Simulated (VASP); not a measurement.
**Run report: SiC, single-point calculation**

- system: SiC (P6₃mc, 4 atoms in the cell)
- method: Kohn-Sham DFT of a periodic cell, PBE, VASP PAW PBE potentials, recommended, no spin polarisation (VASP 6.6.1)

The structure derives from an entry of the Crystallography Open Database.

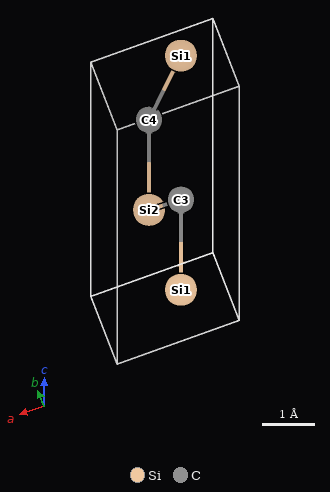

Figure 1. The structure as given in the input (ball-and-stick view of the cell of the calculation, seen at an oblique angle; atoms are numbered from 1 in the order of the input). An atom can appear more than once, as a periodic image. Near neighbours in the periodic cell (some may lie outside the picture): Si has 4 C at 1.87 to 1.94 Å; C has 4 Si at 1.87 to 1.94 Å.

## Key numbers

```csv
quantity,value
outcome,converged
space group (tolerance 0.01 Å),P6₃mc (186)
electrons treated,16
free energy,−30.0589 eV
gap on the k-point mesh,2.32 eV
pressure,−12.48 GPa
largest force (length of the vector),0.785 eV/Å
hardware,"1 thread of Intel Xeon (Sapphire Rapids), 360 GiB of memory available, shared host"
wall time,7.5 s
peak memory,0.12 GiB
```

## Remarks

The cell is under a tension of 12.5 GPa at this level, so it is not at its volume of zero pressure.

## INCAR
```
SYSTEM = SiC
ALGO = Normal
EDIFF = 1E-7
ENCUT = 250
GGA = PE
ISIF = 2
ISMEAR = 0
LASPH = .TRUE.
LCHARG = .FALSE.
LREAL = .FALSE.
LWAVE = .FALSE.
NBANDS = 16
NELM = 100
PREC = Accurate
SIGMA = 0.02
```

## KPOINTS
```
k-points
0
G
  9 9 6
  0 0 0
```

## POSCAR
```
SiC
1.0
    3.0760000000      0.0000000000      0.0000000000
   -1.5380000000      2.6638941400      0.0000000000
    0.0000000000      0.0000000000      5.0480000000
Si C
2 2
Direct
    0.3333333300      0.6666666700      0.0000000000
    0.6666666700      0.3333333300      0.5000000000
    0.3333333300      0.6666666700      0.3850000000
    0.6666666700      0.3333333300      0.8850000000
```

Run as:
```bash
cat potpaw_PBE.64/Si/POTCAR potpaw_PBE.64/C/POTCAR > POTCAR
mpirun -np 1 vasp_std > vasp.out
```

## OSZICAR
```
N       E                     dE             d eps       ncg     rms          rms(c)
DAV:   1     0.455936719840E+01    0.45594E+01   -0.45109E+03  1592   0.498E+02
DAV:   2    -0.318821826604E+02   -0.36442E+02   -0.33896E+02  2184   0.118E+02
DAV:   3    -0.331414475138E+02   -0.12593E+01   -0.12569E+01  1944   0.197E+01
DAV:   4    -0.331479883822E+02   -0.65409E-02   -0.65401E-02  1904   0.166E+00
DAV:   5    -0.331480417614E+02   -0.53379E-04   -0.53378E-04  1952   0.136E-01    0.128E+01
DAV:   6    -0.302078309981E+02    0.29402E+01   -0.45377E+00  1952   0.128E+01    0.606E+00
DAV:   7    -0.300781593349E+02    0.12967E+00   -0.95062E-01  2160   0.551E+00    0.225E+00
DAV:   8    -0.300598997838E+02    0.18260E-01   -0.45074E-02  1784   0.126E+00    0.560E-01
DAV:   9    -0.300585681176E+02    0.13317E-02   -0.63909E-03  2008   0.540E-01    0.114E-01
DAV:  10    -0.300588359652E+02   -0.26785E-03   -0.66885E-04  1784   0.150E-01    0.495E-02
DAV:  11    -0.300588629167E+02   -0.26951E-04   -0.51703E-05  1888   0.514E-02    0.859E-03
DAV:  12    -0.300588634067E+02   -0.48998E-06   -0.38481E-06  1968   0.121E-02    0.204E-03
DAV:  13    -0.300588638102E+02   -0.40357E-06   -0.35486E-07  1960   0.370E-03    0.295E-03
DAV:  14    -0.300588637350E+02    0.75251E-07   -0.21895E-08  1040   0.103E-03
   1 F= -.30058864E+02 E0= -.30058864E+02  d E =-.254348E-18
```

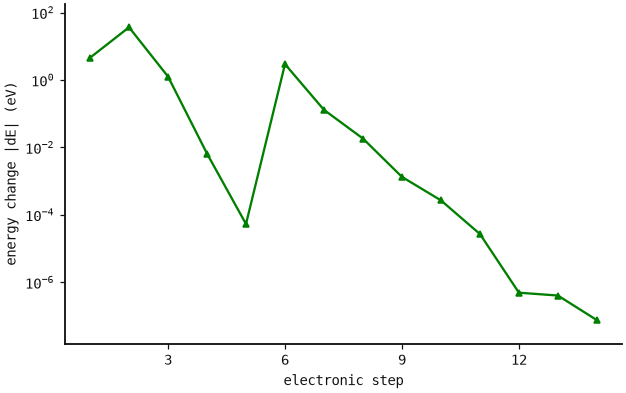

Figure 2. Convergence of the self-consistent field: energy change |dE| against the electronic step. It takes 14 electronic steps. The density is held fixed in the first few steps, and dE rises again when its update begins.

## Parts of OUTCAR
```
SYSTEM = SiC
   EDIFF = 1E-7
   ENCUT = 250
   GGA = PE
   ISIF = 2
   ISMEAR = 0
   LASPH = .TRUE.
   LREAL = .FALSE.
   NELM = 100
   PREC = Accurate

 ion  position               nearest neighbor table
   1  0.333  0.667  0.000-   4 1.87   4 1.87   4 1.87   3 1.94   2 3.09   2 3.09   2 3.09   2 3.09
                             2 3.09   2 3.09
   2  0.667  0.333  0.500-   3 1.87   3 1.87   3 1.87   4 1.94   1 3.09   1 3.09   1 3.09   1 3.09
                             1 3.09   1 3.09
   3  0.333  0.667  0.385-   2 1.87   2 1.87   2 1.87   1 1.94
   4  0.667  0.333  0.885-   1 1.87   1 1.87   1 1.87   2 1.94

  LATTYP: Found a hexagonal cell.
 ALAT       =     3.0760000000
 C/A-ratio  =     1.6410923277

  Lattice vectors:

 A1 = (   3.0760000000,   0.0000000000,   0.0000000000)
 A2 = (  -1.5380000000,   2.6638941400,   0.0000000000)
 A3 = (   0.0000000000,   0.0000000000,   5.0480000000)

Analysis of symmetry for initial positions (statically):
=====================================================================
 Subroutine PRICEL returns:
 Original cell was already a primitive cell.

 Routine SETGRP: Setting up the symmetry group for a
 hexagonal supercell.

 Subroutine GETGRP returns: Found 12 space group operations
 (whereof  6 operations were pure point group operations)
 out of a pool of 24 trial point group operations.

The static configuration has the point symmetry C_3v.
 The point group associated with its full space group is C_6v.

Analysis of symmetry for dynamics (positions and initial velocities):
=====================================================================
 Subroutine PRICEL returns:
 Original cell was already a primitive cell.

 Routine SETGRP: Setting up the symmetry group for a
 hexagonal supercell.

 Subroutine GETGRP returns: Found 12 space group operations
 (whereof  6 operations were pure point group operations)
 out of a pool of 24 trial point group operations.

The dynamic configuration has the point symmetry C_3v.
 The point group associated with its full space group is C_6v.

 Subroutine INISYM returns: Found 12 space group operations
 (whereof  6 operations are pure point group operations),
 and found     1 'primitive' translations

----------------------------------------------------------------------------------------

                                     Primitive cell

  volume of cell :      41.3640

  direct lattice vectors                    reciprocal lattice vectors
     3.076000000  0.000000000  0.000000000     0.325097529  0.187695146  0.000000000
    -1.538000000  2.663894140  0.000000000     0.000000000  0.375390292  0.000000000
     0.000000000  0.000000000  5.048000000     0.000000000  0.000000000  0.198098257

  length of vectors
     3.076000000  3.075999998  5.048000000     0.375390292  0.375390292  0.198098257

  position of ions in fractional coordinates (direct lattice)
     0.333333330  0.666666670  0.000000000
     0.666666670  0.333333330  0.500000000
     0.333333330  0.666666670  0.385000000
     0.666666670  0.333333330  0.885000000

  ion indices of the primitive-cell ions
   primitive index   ion index
                 1           1
                 2           2
                 3           3
                 4           4

----------------------------------------------------------------------------------------

 KPOINTS: k-points

Automatic generation of k-mesh.
 Grid dimensions read from file:
 generate k-points for:    9    9    6

 Generating k-lattice:

  Cartesian coordinates                     Fractional coordinates (reciprocal lattice)
     0.036121948  0.020855016  0.000000000     0.111111111  0.000000000  0.000000000
     0.000000000  0.041710032  0.000000000     0.000000000  0.111111111  0.000000000
     0.000000000  0.000000000  0.033016376     0.000000000  0.000000000  0.166666667

  Length of vectors
     0.041710032  0.041710032  0.033016376

  Shift w.r.t. Gamma in fractional coordinates (k-lattice)
     0.000000000  0.000000000  0.000000000

 Subroutine IBZKPT returns following result:
 ===========================================

 Found     48 irreducible k-points:

 Following reciprocal coordinates:
            Coordinates               Weight
  0.000000  0.000000  0.000000      1.000000
  0.111111  0.000000  0.000000      6.000000
  0.222222 -0.000000  0.000000      6.000000
  0.333333 -0.000000  0.000000      6.000000
  0.444444 -0.000000  0.000000      6.000000
  0.111111  0.111111  0.000000      6.000000
  0.222222  0.111111  0.000000     12.000000
  0.333333  0.111111  0.000000     12.000000
  0.444444  0.111111  0.000000      6.000000
  0.222222  0.222222  0.000000      6.000000
  0.333333  0.222222  0.000000     12.000000
  0.333333  0.333333  0.000000      2.000000
  0.000000  0.000000  0.166667      2.000000
  0.111111  0.000000  0.166667     12.000000
  0.222222 -0.000000  0.166667     12.000000
  0.333333 -0.000000  0.166667     12.000000
  0.444444 -0.000000  0.166667     12.000000
  0.111111  0.111111  0.166667     12.000000
  0.222222  0.111111  0.166667     24.000000
  0.333333  0.111111  0.166667     24.000000
  0.444444  0.111111  0.166667     12.000000
  0.222222  0.222222  0.166667     12.000000
  0.333333  0.222222  0.166667     24.000000
  0.333333  0.333333  0.166667      4.000000
 [... further k-points ...]
   k-points           NKPTS =     48   k-points in BZ     NKDIM =     48   number of bands    NBANDS=     16
   number of dos      NEDOS =    301   number of ions     NIONS =      4
   total plane-waves  NPLWV =   7168
   dimension x,y,z NGX =    16 NGY =   16 NGZ =   28
   dimension x,y,z NGXF=    32 NGYF=   32 NGZF=   56
   ions per type =               2   2
   NGX,Y,Z   is equivalent  to a cutoff of   8.65,  8.65,  9.22 a.u.
   NGXF,Y,Z  is equivalent  to a cutoff of  17.29, 17.29, 18.44 a.u.
 SYSTEM =  SiC
   PREC   = accura    normal or accurate (medium, high low for compatibility)
   ISTART =      0    job   : 0-new  1-cont  2-samecut
   ICHARG =      2    charge: 1-file 2-atom 10-const
   ISPIN  =      1    spin polarized calculation?
   LNONCOLLINEAR =      F non collinear calculations
   LSORBIT =      F    spin-orbit coupling
   LASPH  =      T    aspherical Exc in radial PAW
   ENCUT  =  250.0 eV  18.37 Ry    4.29 a.u.   3.97  3.97  6.51*2*pi/ulx,y,z
   NELM   =    100;   NELMIN=  2; NELMDL= -5     # of ELM steps
   EDIFF  = 0.1E-06   stopping-criterion for ELM
   LREAL  =      F    real-space projection
   EDIFFG = 0.1E-05   stopping-criterion for IOM
   NSW    =      0    number of steps for IOM
   IBRION =     -1    ionic relax: 0-MD 1-quasi-New 2-CG
   NFREE  =      0    steps in history (QN), initial steepest desc. (CG)
   ISIF   =      2    stress and relaxation
   ISYM   =      2    0-nonsym 1-usesym 2-fastsym
   POTIM  = 0.5000    time-step for ionic-motion
   TEBEG  =    0.0;   TEEND  =   0.0 temperature during run
   PSTRESS=    0.0 pullay stress
   NELECT =      16.0000    total number of electrons
   NUPDOWN=      -1.0000    fix difference up-down
   EMIN   =  10.00;   EMAX   =-10.00  energy-range for DOS
   EFERMI =   0.00;   METHOD = LEGACY
   ISMEAR =     0;   SIGMA  =   0.02  broadening in eV -4-tet -1-fermi 0-gaus
   EFERMI_NEDOS =   21; number of points for ismear=-14 and -15
   IALGO  =     38    algorithm
   IMIX   =      4    mixing-type and parameters
     AMIX     =   0.40;   BMIX     =  1.00
     AMIX_MAG =   1.60;   BMIX_MAG =  1.00
  volume/ion in A,a.u.               =      10.34        69.78
  Fermi-wavevector in a.u.,A,eV,Ry     =   1.192817  2.254098 19.358549  1.422813
  Thomas-Fermi vector in A             =   2.328847
   LORBIT       =      0    0 simple, 1 ext, 2 COOP (PROOUT), +10 PAW based schemes
   GGA     = PE    functional components
   LHFCALC =     F    Hartree Fock is set to
   AEXX    =    0.0000 exact exchange contribution
   IVDW    =     0    specifies the selected vdW correction
   LEPSILON=     F    determine dielectric tensor
   LRPA    =     F    only Hartree local field effects (RPA)
 non-spin polarized calculation
 Gauss-broadening in eV      SIGMA  =   0.02
  energy-cutoff  :      250.00
  volume of cell :       41.36
 maximum number of plane-waves:       379
 NGX is ok and might be reduce to    16
   NGX =  7   NGY =  7   NGZ = 13

 number of electron      16.0000001 magnetization

 Free energy of the ion-electron system (eV)
  ---------------------------------------------------
  ext. energy  EPLUGINS =         0.00000000
  ---------------------------------------------------
  free energy    TOTEN  =       -30.05886373 eV

  energy without entropy =      -30.05886373  energy(sigma->0) =      -30.05886373

 E-fermi :   8.5816     XC(G=0): -11.3526

 val. band max:        8.4682247397   @ k =   0.0000   0.0000   0.0000
 cond. band min:      10.7855473751   @ k =   0.3333   0.3333   0.0000
 fundamental gap:      2.3173226354
 Fermi energy:         8.5816178349

 k-point     1 :       0.0000    0.0000    0.0000
  band No.  band energies     occupation
      1      -7.3751      2.00000
      2      -3.9095      2.00000
      3      -0.2975      2.00000
      4       6.8936      2.00000
      5       6.8936      2.00000
      6       8.2287      2.00000
      7       8.2287      2.00000
      8       8.4682      2.00000
      9      12.9951      0.00000
     10      14.3397      0.00000
     11      14.9466      0.00000
     12      14.9466      0.00000
     13      15.9535      0.00000
     14      17.1775      0.00000
     15      17.1775      0.00000
     16      19.8773      0.00000

 k-point     2 :       0.1111    0.0000    0.0000
  band No.  band energies     occupation
      1      -7.1611      2.00000
      2      -3.7278      2.00000
      3      -0.0887      2.00000
      4       5.7699      2.00000
      5       6.5571      2.00000
      6       7.4161      2.00000
      7       8.0928      2.00000
      8       8.3211      2.00000
      9      13.4951      0.00000
     10      14.5178      0.00000
     11      14.9935      0.00000
     12      15.4208      0.00000
     13      16.0447      0.00000
     14      16.9973      0.00000
     15      17.7293      0.00000
     16      18.3929      0.00000

 k-point     3 :       0.2222   -0.0000    0.0000
  band No.  band energies     occupation
      1      -6.5312      2.00000
      2      -3.2145      2.00000
      3       0.4706      2.00000
      4       3.6104      2.00000
      5       5.6691      2.00000
      6       5.8680      2.00000
      7       7.7052      2.00000
      8       7.7724      2.00000
      9      12.5974      0.00000
     10      14.5659      0.00000
     11      15.2745      0.00000
     12      16.1384      0.00000
     13      16.2724      0.00000
     14      17.4353      0.00000
     15      18.0867      0.00000
     16      18.7439      0.00000

 k-point     4 :       0.3333   -0.0000    0.0000
  band No.  band energies     occupation
      1      -5.5331      2.00000
      2      -2.5456      2.00000
      3       0.9057      2.00000
      4       2.0583      2.00000
      5       3.7629      2.00000
      6       5.2637      2.00000
      7       6.6938      2.00000
      8       7.2815      2.00000
      9      11.6369      0.00000
     10      13.3083      0.00000
     11      15.4186      0.00000
     12      15.9953      0.00000
     13      16.7764      0.00000
     14      18.1851      0.00000
     15      19.2135      0.00000
     16      20.3603      0.00000

 k-point     5 :       0.4444   -0.0000    0.0000
  band No.  band energies     occupation
      1      -4.3654      2.00000
      2      -2.4619      2.00000
      3       0.3711      2.00000
      4       2.1461      2.00000
      5       2.7866      2.00000
      6       4.9332      2.00000
      7       5.4731      2.00000
      8       7.0389      2.00000
      9      11.0992      0.00000
     10      12.7586      0.00000
     11      15.2174      0.00000
     12      15.7214      0.00000
     13      17.7192      0.00000
     14      18.6171      0.00000
     15      19.0397      0.00000
     16      20.6443      0.00000

 [... the levels of 18 k-points are left out ...]

 k-point    24 :       0.3333    0.3333    0.1667
  band No.  band energies     occupation
      1      -2.8468      2.00000
      2      -2.8468      2.00000
      3       1.4348      2.00000
      4       1.4348      2.00000
      5       1.6196      2.00000
      6       3.9979      2.00000
      7       5.0448      2.00000
      8       5.0448      2.00000
      9      11.3499      0.00000
     10      15.7108      0.00000
     11      15.7108      0.00000
     12      16.3845      0.00000
     13      18.4646      0.00000
     14      18.4646      0.00000
     15      20.4060      0.00000
     16      20.5651      0.00000

 [... further k-points ...]

------------------------ aborting loop because EDIFF is reached ----------------------------------------

  FORCE on cell =-STRESS in cart. coord.  units (eV):
  Direction    XX          YY          ZZ          XY          YZ          ZX
  --------------------------------------------------------------------------------------
  -------------------------------------------------------------------------------------
  Total       -2.7714410     -2.7714410     -4.1237167      0.0000000      0.0000000      0.0000000
  in kB     -107.3479056   -107.3479054   -159.7264224      0.0000000      0.0000000      0.0000000
  external PRESSURE =    -124.8074111 kB  Pullay stress =       0.0000000 kB

 VOLUME and BASIS-vectors are now :
 -----------------------------------------------------------------------------
  energy-cutoff  :      250.00
  volume of cell :       41.36
      direct lattice vectors                 reciprocal lattice vectors
     3.076000000  0.000000000  0.000000000     0.325097529  0.187695146  0.000000000
    -1.538000000  2.663894140  0.000000000     0.000000000  0.375390292  0.000000000
     0.000000000  0.000000000  5.048000000     0.000000000  0.000000000  0.198098257

 POSITION                                       TOTAL-FORCE (eV/Angst)
 -----------------------------------------------------------------------------------
     -0.00000      1.77593      0.00000        -0.000000      0.000000      0.785111
      1.53800      0.88796      2.52400        -0.000000     -0.000000      0.785111
     -0.00000      1.77593      1.94348        -0.000000      0.000000     -0.785111
      1.53800      0.88796      4.46748         0.000000     -0.000000     -0.785111
 -----------------------------------------------------------------------------------
    total drift:                               -0.000004      0.000003     -0.000338

  FREE ENERGIE OF THE ION-ELECTRON SYSTEM (eV)
  ---------------------------------------------------
  free  energy   TOTEN  =       -30.0588637350 eV

  energy  without entropy=      -30.0588637350  energy(sigma->0) =      -30.05886373
```

## CONTCAR
```
SiC
   1.00000000000000
     3.0760000000000001    0.0000000000000000    0.0000000000000000
    -1.5380000000000000    2.6638941400000000    0.0000000000000000
     0.0000000000000000    0.0000000000000000    5.0480000000000000
  Si              C
     2     2
Direct
     0.3333333300000021    0.6666666699999979    0.0000000000000000
     0.6666666699999979    0.3333333300000021    0.5000000000000000
     0.3333333300000021    0.6666666699999979    0.3849999999999980
     0.6666666699999979    0.3333333300000021    0.8849999999999980

  0.00000000E+00  0.00000000E+00  0.00000000E+00
  0.00000000E+00  0.00000000E+00  0.00000000E+00
  0.00000000E+00  0.00000000E+00  0.00000000E+00
  0.00000000E+00  0.00000000E+00  0.00000000E+00
```

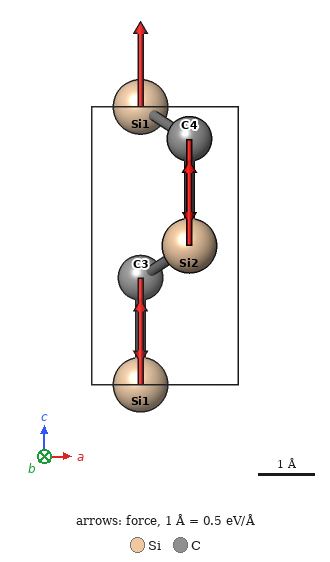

Figure 3. Forces on the atoms as red arrows (ball-and-stick view of the cell of the calculation, along the b axis; atoms are numbered from 1 in the order of the input). The largest act on Si1, Si2 (0.79 eV/Å); C3, C4 (0.79 eV/Å). The geometry is not a stationary point of this energy.

Checking the settings:

A setting needs another look in the VASP run above. ENCUT = 250 eV lies below the default cutoff (ENMAX) of the C potential. An incomplete basis shows most in the stress, where it acts as a false pressure (Pulay stress), and so also in a relaxed cell. The usual choice for stresses is about 1.3 times the largest ENMAX.

The run was repeated with this line in the INCAR, and nothing else changed:

```
ENCUT = 520
```

|  | first run | second run |
| --- | --- | --- |
| pressure (GPa) | -12.48 | 3.64 |
| gap on the k mesh (eV) | 2.32 | 2.32 |
| largest force on an atom (eV/Å) | 0.785 | 0.752 |

With the change the pressure rises by 16.12 GPa and the largest force falls by 0.033 eV/Å. As far as this setting goes, the second run's values are the better ones. The other settings and the input cell are as before, and weren't tested. The first pressure is no guide to how far the cell lies from equilibrium.

Both runs used VASP 6.6.1, the later one in a build with local bug fixes that don't change this comparison. The second took 14 s on one core of an Intel Xeon 6975P-C, on a shared host.
